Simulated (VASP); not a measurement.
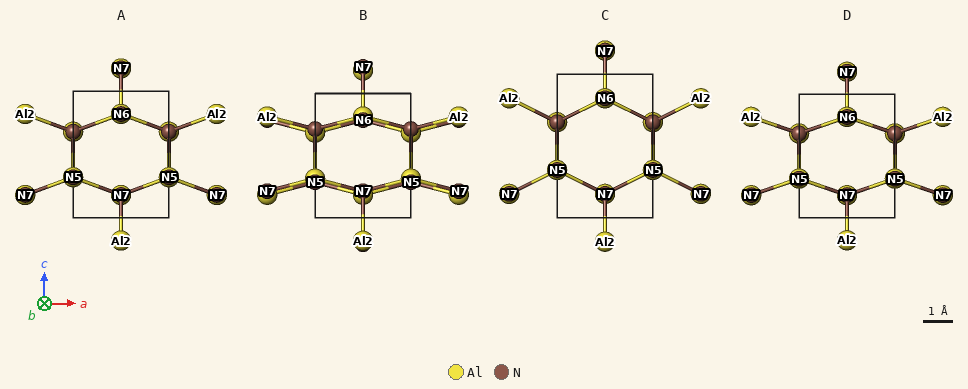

4 geometries from one relaxation of crystalline AlN (a generated structure, set up in Cmc2_1), in shuffled order. A ball-and-stick model of the cell of the calculation, seen along the b axis.

The run lets the atoms and part of the cell move.

Computed with Kohn-Sham DFT of a periodic cell, LDA, VASP PAW LDA potentials, recommended (VASP 6.6.1). (plane-wave cutoff 220 eV; k-point mesh 4 × 3 × 3; occupations gaussian; smearing width 0.02 eV; no spin polarisation)

Q: Order the frames from highest to lowest energy.

A: C, D, A, B. They are steps 0, 1, 2, 16, at +289 meV per atom, +79.0 meV per atom, +68.9 meV per atom relative to the last. After 16 geometry steps the energy has fallen by 289 meV per atom. Largest force component: 1.8 eV/Å at the start, 0.003 eV/Å at the end. The pressure goes from −72.27 to −48.04 GPa. The largest moves relative to the cell, 0.21 Å, are those of N atoms. Largest moves by element: N 0.21 Å, Al 0.09 Å. The volume changes by −13.3 %, with a unchanged at 3.332 Å, b unchanged at 5.398 Å, c 4.986 → 4.323 Å (−13.3 %). Near-neighbour distances that change, for instance: Al–N 1.975 → 1.867 Å, Al–N 1.788 → 1.869 Å, Al–N 2.041 → 1.983 Å. Bond angles that change, for instance: Al–N–Al 105.6° → 93.9°, N–Al–N 105.6° → 93.9°, N–Al–N 115.1° → 126.4°. The space group stays Cmc2_1 (No. 36). The volume changes by over a tenth within one run on a fixed set of plane waves, so the end point should be relaxed again from the new cell.

The LDA cell relaxation behind this (8 atoms in its input) needed 16 s (wall time) on 2 MPI ranks of Intel Xeon Platinum 8559C (Emerald Rapids). Command: `mpirun -np 2 vasp_std > vasp.out`. The host was shared, so the time is rough.

A closer look at the VASP input:

There is a fault in the input of the VASP run above. ENCUT = 220 eV lies below the default cutoff (ENMAX) of the N potential. An incomplete basis shows most in the stress, where it acts as a false pressure (Pulay stress), and so also in a relaxed cell. The usual choice for stresses is about 1.3 times the largest ENMAX.

So the calculation was run again with this line in the INCAR, all else as before:

```
ENCUT = 520
```

|  | first run | second run |
| --- | --- | --- |
| relaxed volume per atom (Å³) | 9.72 | 11.49 |
| relaxed length of the third cell vector (Å) | 4.323 | 5.111 |
| gap on the k mesh (eV) | 2.18 | 2.81 |

With the change the relaxed volume per atom grows by 1.77 Å³ (18 %) and the gap rises by 0.63 eV. As far as this setting goes, the second run's values are the better ones. The other settings and the input cell are as before, and weren't tested. Both runs hold part of the cell fixed (LATTICE_CONSTRAINTS).

Both runs used VASP 6.6.1, the later one in a build with local bug fixes that don't change this comparison. The second took 61 s on one core of an Intel Xeon 6975P-C, on a shared host.
